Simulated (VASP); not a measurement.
**Geometry relaxation of AlGaN$_{2}$ (part 5 of 5)**

Continued. System: AlGaN$_{2}$ (P1, 16 atoms in the cell). Method: Kohn-Sham DFT of a periodic cell, LDA, VASP PAW LDA potentials, recommended, no spin polarisation (VASP 6.6.1); cutoff 300 eV, 3×3×3 k-mesh, Gaussian smearing of 0.02 eV. 

Geometry of the input (Å; fractional positions):
```
3.1669  0.0000  5.0784
3.1669  0.0000  -5.0784
-3.1669  5.4852  0.0000
Ga 0.0830  0.5837  0.1667
Ga 0.5830  0.0837  0.1667
Ga 0.1663  0.1670  0.3333
Ga 0.1663  0.1670  0.8333
Al 0.0830  0.5837  0.6667
Al 0.5830  0.0837  0.6667
Al 0.6663  0.6670  0.3333
Al 0.6663  0.6670  0.8333
N  0.2737  0.3930  0.1667
N  0.2737  0.3930  0.6667
N  0.7737  0.8930  0.1667
N  0.7737  0.8930  0.6667
N  0.3570  0.9763  0.3333
N  0.8570  0.4763  0.3333
N  0.3570  0.9763  0.8333
N  0.8570  0.4763  0.8333
```

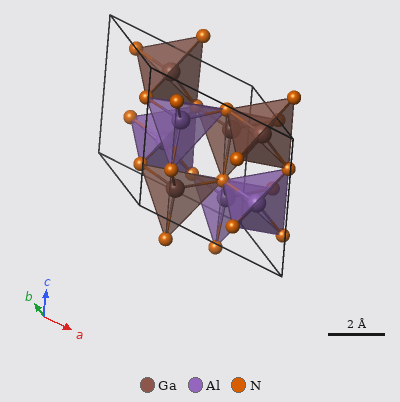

**Figure 1.** The geometry at step 10, counting from 0 (polyhedral view of the reduced cell, seen slightly off an axis; polyhedra are completed across the faces of the cell).

### Trajectory as extended XYZ (Å, eV, eV/Å), 13 of the 20 frames kept, from step=0 to step=19
```
16
Lattice="3.1669 0.0000 5.0784 3.1669 0.0000 -5.0784 -3.1669 5.4852 0.0000" Properties=species:S:1:pos:R:3:forces:R:3 step=0 energy=-121.14153
Ga    1.5834    0.9142   -2.5428   -0.0402  -0.0604   0.0937
Ga    1.5834    0.9142    2.5356    0.0388  -0.0183   0.1291
Ga    0.0000    1.8284   -0.0036   -0.0316  -0.0433   0.0780
Ga   -1.5834    4.5710   -0.0036   -0.0266   0.0082   0.0969
Al    0.0000    3.6568   -2.5428   -0.0467   0.0290   0.0253
Al    0.0000    3.6568    2.5356    0.0446   0.0846   0.0586
Al    3.1669    1.8284   -0.0036    0.0474   0.0119   0.0634
Al    1.5834    4.5710   -0.0036    0.0430   0.0378   0.0804
N     1.5834    0.9142   -0.6058    0.6939   0.3945   0.2020
N     0.0000    3.6568   -0.6058    0.7108   0.4050  -0.6498
N     4.7503    0.9142   -0.6058   -0.7049  -0.4059   0.4959
N     3.1669    3.6568   -0.6058   -0.7227  -0.4285  -0.3587
N     3.1669    1.8284   -3.1450   -0.0054   0.8031   0.1990
N     3.1669    1.8284    1.9334    0.0024   0.8098  -0.6699
N     1.5834    4.5710   -3.1450   -0.0055  -0.8143   0.5200
N     1.5834    4.5710    1.9334    0.0028  -0.8132  -0.3638
16
Lattice="3.0631 -0.0000 4.9260 3.0629 -0.0003 -4.9259 -3.0633 5.3047 0.0001" Properties=species:S:1:pos:R:3:forces:R:3 step=2 energy=-122.70613
Ga    1.5309    0.8831   -2.4651   -0.0437  -0.0526   0.0395
Ga    1.5321    0.8838    2.4614    0.0373  -0.0120   0.1414
Ga   -0.0005    1.7676   -0.0023   -0.0322   0.0600   0.0926
Ga   -1.5321    4.4207   -0.0020   -0.0275  -0.1072   0.1114
Al   -0.0009    3.5367   -2.4660   -0.0317   0.0180   0.0149
Al    0.0005    3.5376    2.4604    0.0263   0.0581   0.1093
Al    3.0636    1.7682   -0.0025    0.0364   0.1010   0.0528
Al    1.5319    4.4209   -0.0022    0.0312  -0.0725   0.0489
N     1.5413    0.8896   -0.5846    0.5755   0.3132   0.1927
N     0.0099    3.5421   -0.5969    0.5752   0.3546  -0.6286
N     4.5845    0.8781   -0.5803   -0.5744  -0.3438   0.4752
N     3.0526    3.5301   -0.5926   -0.5746  -0.3182  -0.3449
N     3.0628    1.7793   -3.0476    0.0038   0.6882   0.1672
N     3.0630    1.7795    1.8658   -0.0024   0.6693  -0.5704
N     1.5312    4.4088   -3.0429    0.0036  -0.6828   0.4189
N     1.5314    4.4089    1.8703   -0.0029  -0.6733  -0.3208
16
Lattice="3.0580 -0.0000 4.9185 3.0578 -0.0003 -4.9184 -3.0582 5.2958 0.0001" Properties=species:S:1:pos:R:3:forces:R:3 step=3 energy=-122.71085
Ga    1.5283    0.8815   -2.4612   -0.0447  -0.0535   0.0353
Ga    1.5295    0.8823    2.4577    0.0379  -0.0121   0.1419
Ga   -0.0006    1.7646   -0.0023   -0.0331   0.0667   0.0926
Ga   -1.5296    4.4132   -0.0019   -0.0284  -0.1158   0.1123
Al   -0.0009    3.5308   -2.4622   -0.0316   0.0178   0.0152
Al    0.0005    3.5318    2.4567    0.0260   0.0581   0.1143
Al    3.0585    1.7652   -0.0024    0.0367   0.1080   0.0529
Al    1.5293    4.4135   -0.0021    0.0314  -0.0798   0.0486
N     1.5393    0.8884   -0.5836    0.5644   0.3061   0.1906
N     0.0105    3.5365   -0.5965    0.5631   0.3492  -0.6252
N     4.5762    0.8763   -0.5790   -0.5626  -0.3378   0.4711
N     3.0469    3.5238   -0.5920   -0.5618  -0.3092  -0.3435
N     3.0577    1.7770   -3.0427    0.0044   0.6766   0.1637
N     3.0579    1.7772    1.8624   -0.0027   0.6563  -0.5620
N     1.5286    4.4006   -3.0378    0.0042  -0.6703   0.4096
N     1.5288    4.4008    1.8671   -0.0033  -0.6604  -0.3175
16
Lattice="3.0557 -0.0005 4.9225 3.0557 -0.0006 -4.9225 -3.0567 5.2917 0.0001" Properties=species:S:1:pos:R:3:forces:R:3 step=5 energy=-122.79072
Ga    1.5251    0.8782   -2.4617   -0.0499  -0.0603  -0.1280
Ga    1.5300    0.8808    2.4661    0.0401  -0.0191   0.0427
Ga   -0.0023    1.7659    0.0018   -0.0223   0.1644  -0.0294
Ga   -1.5304    4.4046    0.0030   -0.0114  -0.1952   0.0151
Al   -0.0028    3.5286   -2.4636   -0.0621   0.0275  -0.0478
Al    0.0012    3.5314    2.4638    0.0533   0.1101   0.1538
Al    3.0578    1.7680   -0.0001    0.0553   0.2197  -0.0145
Al    1.5291    4.4061    0.0000    0.0409  -0.1763   0.0195
N     1.5634    0.9012   -0.5756   -0.2721  -0.2083  -0.0089
N     0.0353    3.5491   -0.6251   -0.2606  -0.0940  -0.0161
N     4.5476    0.8598   -0.5585    0.2430   0.0973   0.0200
N     3.0190    3.5065   -0.6080    0.2340   0.1834  -0.0063
N     3.0555    1.8054   -3.0380    0.0263  -0.2358  -0.0311
N     3.0553    1.8047    1.8386   -0.0208  -0.2356   0.1638
N     1.5272    4.3667   -3.0220    0.0305   0.2380  -0.1597
N     1.5270    4.3672    1.8543   -0.0242   0.1841   0.0268
16
Lattice="3.0557 -0.0004 4.9209 3.0557 -0.0006 -4.9209 -3.0565 5.2917 0.0001" Properties=species:S:1:pos:R:3:forces:R:3 step=6 energy=-122.79715
Ga    1.5255    0.8788   -2.4612   -0.0508  -0.0641  -0.0956
Ga    1.5297    0.8810    2.4639    0.0418  -0.0194   0.0632
Ga   -0.0019    1.7653    0.0010   -0.0271   0.1444  -0.0057
Ga   -1.5300    4.4058    0.0020   -0.0184  -0.1822   0.0352
Al   -0.0024    3.5285   -2.4630   -0.0531   0.0247  -0.0323
Al    0.0011    3.5309    2.4619    0.0454   0.0939   0.1449
Al    3.0575    1.7672   -0.0006    0.0481   0.1937   0.0009
Al    1.5289    4.4070   -0.0004    0.0372  -0.1561   0.0244
N     1.5580    0.8983   -0.5772   -0.0907  -0.0970   0.0358
N     0.0300    3.5459   -0.6189   -0.0869  -0.0005  -0.1482
N     4.5530    0.8632   -0.5628    0.0742   0.0062   0.1159
N     3.0245    3.5096   -0.6045    0.0710   0.0826  -0.0776
N     3.0555    1.7991   -3.0386    0.0219  -0.0370   0.0132
N     3.0554    1.7986    1.8434   -0.0174  -0.0483   0.0087
N     1.5272    4.3732   -3.0249    0.0246   0.0471  -0.0378
N     1.5271    4.3737    1.8568   -0.0196   0.0120  -0.0451
16
Lattice="3.0592 0.0003 4.9338 3.0586 -0.0013 -4.9334 -3.0599 5.2971 0.0007" Properties=species:S:1:pos:R:3:forces:R:3 step=8 energy=-122.80346
Ga    1.5255    0.8774   -2.4700   -0.0048  -0.0105   0.0083
Ga    1.5326    0.8816    2.4724    0.0003  -0.0042   0.0847
Ga   -0.0028    1.7712    0.0012    0.0248   0.0484   0.0391
Ga   -1.5322    4.4050    0.0037    0.0279  -0.0265   0.0580
Al   -0.0041    3.5324   -2.4697   -0.0066   0.0036  -0.0347
Al    0.0024    3.5375    2.4729    0.0042   0.0048   0.0422
Al    3.0620    1.7744   -0.0001   -0.0260   0.0079  -0.0083
Al    1.5315    4.4070    0.0010   -0.0290  -0.0467   0.0067
N     1.5578    0.8968   -0.5772   -0.0348  -0.0527  -0.0219
N     0.0282    3.5497   -0.6249   -0.0400   0.0131  -0.0982
N     4.5591    0.8636   -0.5600    0.0409  -0.0055   0.0456
N     3.0288    3.5149   -0.6080    0.0421   0.0566  -0.0279
N     3.0591    1.8002   -3.0454    0.0147   0.0109   0.0137
N     3.0582    1.8001    1.8481   -0.0143  -0.0039  -0.0173
N     1.5293    4.3776   -3.0325    0.0157   0.0140  -0.0310
N     1.5282    4.3777    1.8606   -0.0150  -0.0092  -0.0589
16
Lattice="3.0560 0.0004 4.9336 3.0553 -0.0021 -4.9331 -3.0571 5.2911 0.0011" Properties=species:S:1:pos:R:3:forces:R:3 step=10 energy=-122.80565
Ga    1.5231    0.8750   -2.4703    0.0023   0.0075   0.0262
Ga    1.5313    0.8803    2.4763   -0.0065   0.0081   0.0713
Ga   -0.0023    1.7723    0.0028    0.0397  -0.0152   0.0410
Ga   -1.5301    4.3971    0.0066    0.0341   0.0499   0.0364
Al   -0.0053    3.5284   -2.4708    0.0050  -0.0044  -0.0573
Al    0.0027    3.5346    2.4762   -0.0073  -0.0165  -0.0189
Al    3.0581    1.7742   -0.0002   -0.0375  -0.0702  -0.0180
Al    1.5288    4.3982    0.0020   -0.0346   0.0231  -0.0233
N     1.5541    0.8928   -0.5775    0.0128   0.0085  -0.0305
N     0.0258    3.5461   -0.6300    0.0118   0.0107  -0.0381
N     4.5561    0.8618   -0.5568   -0.0093  -0.0031   0.0205
N     3.0272    3.5131   -0.6096   -0.0101  -0.0034   0.0218
N     3.0564    1.7979   -3.0443    0.0082   0.0254   0.0234
N     3.0540    1.7975    1.8474   -0.0087   0.0114  -0.0310
N     1.5280    4.3726   -3.0333    0.0101  -0.0115   0.0154
N     1.5254    4.3720    1.8581   -0.0098  -0.0204  -0.0390
16
Lattice="3.0558 0.0003 4.9354 3.0553 -0.0023 -4.9351 -3.0573 5.2909 0.0013" Properties=species:S:1:pos:R:3:forces:R:3 step=11 energy=-122.80666
Ga    1.5229    0.8747   -2.4705   -0.0117  -0.0034  -0.0187
Ga    1.5311    0.8804    2.4812    0.0105   0.0100   0.0311
Ga   -0.0006    1.7728    0.0049    0.0110  -0.0054   0.0176
Ga   -1.5287    4.3978    0.0090    0.0051   0.0145  -0.0035
Al   -0.0055    3.5281   -2.4745   -0.0090  -0.0045  -0.0433
Al    0.0024    3.5342    2.4775    0.0087   0.0076   0.0107
Al    3.0563    1.7720   -0.0010   -0.0022  -0.0104  -0.0050
Al    1.5269    4.3976    0.0013    0.0013   0.0115  -0.0270
N     1.5539    0.8920   -0.5790   -0.0027   0.0131  -0.0170
N     0.0253    3.5465   -0.6335    0.0020  -0.0153  -0.0075
N     4.5563    0.8613   -0.5553   -0.0004   0.0177   0.0170
N     3.0273    3.5136   -0.6097   -0.0057  -0.0221   0.0285
N     3.0568    1.7986   -3.0444    0.0037  -0.0156   0.0155
N     3.0533    1.7976    1.8466   -0.0077  -0.0244  -0.0126
N     1.5285    4.3720   -3.0343    0.0062   0.0166   0.0235
N     1.5245    4.3707    1.8564   -0.0091   0.0104  -0.0092
16
Lattice="3.0557 0.0005 4.9374 3.0553 -0.0026 -4.9372 -3.0573 5.2907 0.0016" Properties=species:S:1:pos:R:3:forces:R:3 step=13 energy=-122.80716
Ga    1.5221    0.8742   -2.4724   -0.0032   0.0006  -0.0166
Ga    1.5316    0.8810    2.4860    0.0028   0.0056   0.0034
Ga    0.0007    1.7730    0.0069    0.0007   0.0037   0.0110
Ga   -1.5278    4.3984    0.0102    0.0019  -0.0001  -0.0076
Al   -0.0061    3.5276   -2.4790   -0.0026  -0.0094  -0.0018
Al    0.0029    3.5347    2.4798    0.0025  -0.0084   0.0156
Al    3.0555    1.7710   -0.0016   -0.0002   0.0005   0.0063
Al    1.5263    4.3976   -0.0002   -0.0012   0.0012  -0.0120
N     1.5534    0.8920   -0.5807   -0.0036   0.0012  -0.0126
N     0.0250    3.5458   -0.6359   -0.0047  -0.0098  -0.0073
N     4.5565    0.8620   -0.5535    0.0091   0.0110   0.0064
N     3.0272    3.5128   -0.6084    0.0074  -0.0032   0.0118
N     3.0573    1.7980   -3.0443    0.0008  -0.0019   0.0114
N     3.0524    1.7963    1.8460   -0.0058  -0.0070  -0.0061
N     1.5291    4.3726   -3.0342    0.0012   0.0101   0.0061
N     1.5235    4.3708    1.8556   -0.0051   0.0059  -0.0078
16
Lattice="3.0556 0.0006 4.9378 3.0554 -0.0026 -4.9376 -3.0573 5.2907 0.0017" Properties=species:S:1:pos:R:3:forces:R:3 step=14 energy=-122.80719
Ga    1.5218    0.8740   -2.4730    0.0013   0.0031  -0.0108
Ga    1.5318    0.8812    2.4869   -0.0017   0.0041  -0.0007
Ga    0.0009    1.7731    0.0073    0.0008   0.0053   0.0117
Ga   -1.5276    4.3986    0.0103    0.0045  -0.0004  -0.0043
Al   -0.0063    3.5275   -2.4800    0.0012  -0.0108   0.0097
Al    0.0031    3.5349    2.4804   -0.0014  -0.0163   0.0134
Al    3.0554    1.7709   -0.0016   -0.0039  -0.0032   0.0083
Al    1.5263    4.3976   -0.0006   -0.0064  -0.0006  -0.0068
N     1.5532    0.8921   -0.5811   -0.0021  -0.0030  -0.0129
N     0.0250    3.5455   -0.6363   -0.0057  -0.0051  -0.0107
N     4.5566    0.8623   -0.5531    0.0111   0.0065   0.0035
N     3.0272    3.5125   -0.6080    0.0109   0.0048   0.0059
N     3.0574    1.7977   -3.0442    0.0005   0.0071   0.0111
N     3.0522    1.7959    1.8459   -0.0052   0.0026  -0.0064
N     1.5293    4.3729   -3.0340    0.0001   0.0050  -0.0002
N     1.5233    4.3710    1.8555   -0.0039   0.0010  -0.0109
16
Lattice="3.0555 0.0002 4.9358 3.0555 -0.0025 -4.9358 -3.0574 5.2907 0.0015" Properties=species:S:1:pos:R:3:forces:R:3 step=16 energy=-122.80730
Ga    1.5217    0.8741   -2.4728    0.0000   0.0007  -0.0117
Ga    1.5318    0.8813    2.4865   -0.0032   0.0000  -0.0080
Ga    0.0011    1.7733    0.0079    0.0066   0.0037   0.0001
Ga   -1.5275    4.3986    0.0100    0.0067   0.0031  -0.0043
Al   -0.0065    3.5271   -2.4797    0.0007  -0.0004  -0.0017
Al    0.0030    3.5343    2.4800   -0.0036  -0.0029  -0.0007
Al    3.0552    1.7706   -0.0017   -0.0040  -0.0044  -0.0069
Al    1.5259    4.3975   -0.0016   -0.0049  -0.0011  -0.0081
N     1.5530    0.8921   -0.5816   -0.0011  -0.0030   0.0011
N     0.0247    3.5451   -0.6369   -0.0027   0.0006   0.0021
N     4.5570    0.8627   -0.5526    0.0036  -0.0009   0.0078
N     3.0274    3.5123   -0.6075    0.0042   0.0061   0.0082
N     3.0576    1.7976   -3.0426    0.0008   0.0079   0.0124
N     3.0517    1.7953    1.8445   -0.0022   0.0077   0.0058
N     1.5294    4.3734   -3.0328    0.0006  -0.0070   0.0039
N     1.5228    4.3709    1.8539   -0.0015  -0.0100   0.0002
16
Lattice="3.0555 -0.0000 4.9356 3.0559 -0.0022 -4.9358 -3.0577 5.2914 0.0013" Properties=species:S:1:pos:R:3:forces:R:3 step=17 energy=-122.80733
Ga    1.5218    0.8744   -2.4735   -0.0029  -0.0054  -0.0055
Ga    1.5318    0.8814    2.4863    0.0017  -0.0041  -0.0004
Ga    0.0015    1.7737    0.0081    0.0028   0.0014  -0.0004
Ga   -1.5272    4.3993    0.0096    0.0004   0.0018   0.0022
Al   -0.0064    3.5276   -2.4801   -0.0017   0.0053  -0.0037
Al    0.0028    3.5344    2.4800    0.0008   0.0091   0.0041
Al    3.0552    1.7706   -0.0021    0.0015   0.0040  -0.0050
Al    1.5258    4.3980   -0.0024    0.0023   0.0003  -0.0004
N     1.5531    0.8922   -0.5819   -0.0002  -0.0011  -0.0001
N     0.0245    3.5454   -0.6372    0.0014  -0.0005   0.0024
N     4.5577    0.8630   -0.5522   -0.0002  -0.0019   0.0011
N     3.0280    3.5129   -0.6072   -0.0011  -0.0008   0.0020
N     3.0580    1.7983   -3.0419   -0.0012  -0.0012   0.0001
N     3.0517    1.7956    1.8444   -0.0011  -0.0001   0.0016
N     1.5297    4.3740   -3.0327   -0.0006  -0.0026   0.0004
N     1.5227    4.3711    1.8534   -0.0018  -0.0042   0.0016
16
Lattice="3.0555 0.0000 4.9353 3.0558 -0.0022 -4.9355 -3.0575 5.2914 0.0013" Properties=species:S:1:pos:R:3:forces:R:3 step=19 energy=-122.80734
Ga    1.5216    0.8742   -2.4739   -0.0009  -0.0014  -0.0005
Ga    1.5318    0.8813    2.4861   -0.0001  -0.0006   0.0015
Ga    0.0017    1.7739    0.0082   -0.0004  -0.0002   0.0002
Ga   -1.5271    4.3995    0.0097    0.0005   0.0002   0.0016
Al   -0.0065    3.5278   -2.4802   -0.0006  -0.0013   0.0018
Al    0.0029    3.5348    2.4801   -0.0003  -0.0018   0.0019
Al    3.0551    1.7707   -0.0024    0.0009   0.0004  -0.0004
Al    1.5258    4.3981   -0.0026    0.0002   0.0001   0.0025
N     1.5530    0.8921   -0.5820    0.0018  -0.0003  -0.0028
N     0.0245    3.5454   -0.6372    0.0013   0.0016  -0.0011
N     4.5576    0.8630   -0.5520    0.0010  -0.0006  -0.0007
N     3.0280    3.5130   -0.6069    0.0005   0.0014   0.0002
N     3.0579    1.7984   -3.0416   -0.0010   0.0006   0.0005
N     3.0516    1.7957    1.8444   -0.0010  -0.0002  -0.0030
N     1.5297    4.3739   -3.0324   -0.0008   0.0011  -0.0003
N     1.5225    4.3709    1.8533   -0.0011   0.0010  -0.0013
```

### Results in brief

- outcome: converged
- space group (tolerance 0.01 Å): P1 (1)
- electrons treated: 104
- free energy: −122.8073 eV
- Fermi energy: 6.587 eV
- gap on the k-point mesh: 3.63 eV
- pressure: 0.01 GPa
- final volume: 159.57 Å³
- largest force (length of the vector) at the end: 0.003 eV/Å
- final cell: a = 5.805 Å, b = 5.805 Å, c = 6.111 Å, α = 105.30°, β = 105.26°, γ = 116.47°
- hardware: 1 thread of Intel Xeon (Sapphire Rapids), 256 GiB of memory available, shared host
- wall time: 18 min
- peak memory: 0.2 GiB

The volume changed by more than 5 % on the plane waves of the start, so the result carries a basis error; a second relaxation from the end is advised.

A closer look at the VASP input:

There is a fault in the input of the VASP run above. ENCUT = 300 eV lies below the default cutoff (ENMAX) of the N potential. An incomplete basis shows most in the stress, where it acts as a false pressure (Pulay stress), and so also in a relaxed cell. The usual choice for stresses is about 1.3 times the largest ENMAX.

The run was repeated with this line in the INCAR, and nothing else changed:

```
ENCUT = 520
```

|  | first run | second run |
| --- | --- | --- |
| relaxed volume per atom (Å³) | 9.97 | 10.68 |
| relaxed length of the first cell vector (Å) | 5.805 | 5.946 |
| relaxed length of the third cell vector (Å) | 6.111 | 6.247 |
| gap on the k mesh (eV) | 3.63 | 3.18 |

With the change the relaxed volume per atom grows by 0.71 Å³ (7.1 %) and the gap falls by 0.45 eV. As far as this setting goes, the second run's values are the better ones. The other settings and the input cell are as before, and weren't tested.

Both runs used VASP 6.6.1, the later one in a build with local bug fixes that don't change this comparison. The second took 21 min on one core of an Intel Xeon 6975P-C, on a shared host.

Command line:

```sh
cat potpaw_LDA.64/Ga_d/POTCAR potpaw_LDA.64/Al/POTCAR potpaw_LDA.64/N/POTCAR > POTCAR
mpirun -np 1 vasp_std > vasp.out
```
